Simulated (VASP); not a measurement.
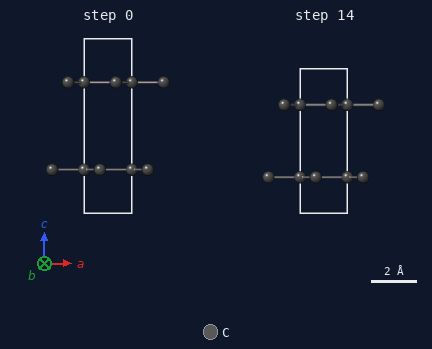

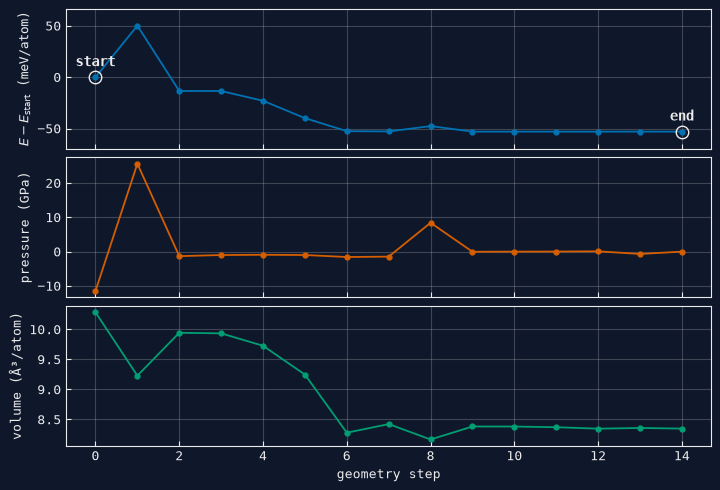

First and last geometry of a relaxation of crystalline C (set up in P6_3/mmc), with the history of the run. The picture is a ball-and-stick view of the cell of the calculation, seen along the b axis.

The run lets cell and atoms move.

Theory: Kohn-Sham DFT of a periodic cell, LDA, VASP PAW LDA potentials, recommended (VASP).

Input file:
```
PREC = Accurate ; ENCUT = 350
EDIFF = 1E-7 ; ISMEAR = 0
SIGMA = 0.02 ; LREAL = F
LASPH = T ; NELM = 60
ALGO = Normal ; ISIF = 3
LWAVE = F ; LCHARG = F
GGA = CA ; IBRION = 2
NSW = 80 ; EDIFFG = -0.002
```

Run as
```bash
cat potpaw_LDA.64/C/POTCAR > POTCAR
mpirun -np 1 vasp_std > vasp.out
```

Question: Read the history and describe the run.

Answer: It converged. Over 14 geometry steps the energy falls by 53.0 meV per atom. All forces vanish by symmetry, so only the cell relaxes. The pressure goes from −11.43 to 0.01 GPa. No atom moves by more than 0.005 Å relative to the cell. The volume changes by −18.8 %, with a = b 2.467 → 2.442 Å (−1.0 %), c 7.803 → 6.464 Å (−17.2 %). Some distances before and after: C–C 1.424 → 1.410 Å. The space group stays P6_3/mmc (No. 194). At step 1 the optimiser overshot: the energy rose above the start, and the next steps came back. The volume changes by over a tenth within one run on a fixed set of plane waves, so the end point should be relaxed again from the new cell. It ran on 1 thread of Intel(R) Xeon(R) 6975P-C (Granite Rapids), with other jobs on the host.

Time and hardware: the LDA cell relaxation behind this (4 atoms in its input) took 16 s (wall time) on one MPI rank of Intel Xeon 6975P-C (Granite Rapids). The machine was shared, so the time is rough.

Checking the settings:

There is a fault in the input of the VASP run above. ENCUT = 350 eV lies below the default cutoff (ENMAX) of the C potential. An incomplete basis shows most in the stress, where it acts as a false pressure (Pulay stress), and so also in a relaxed cell. The usual choice for stresses is about 1.3 times the largest ENMAX.

So the calculation was run again with this line in the INCAR, all else as before:

```
ENCUT = 520
```

|  | first run | second run |
| --- | --- | --- |
| relaxed volume per atom (Å³) | 8.35 | 8.52 |
| relaxed length of the first cell vector (Å) | 2.442 | 2.447 |
| relaxed length of the third cell vector (Å) | 6.464 | 6.572 |

With the change the relaxed volume per atom grows by 0.17 Å³ (2.0 %). As far as this setting goes, the second run's values are the better ones. But the second run ends far from its input cell, whose plane waves it kept, so it should be relaxed again from there. The other settings and the input cell are as before, and weren't tested.

Both runs used VASP 6.6.1, the later one in a build with local bug fixes that don't change this comparison. The second took 57 s on one core of an Intel Xeon Platinum 8259CL, on a shared host.
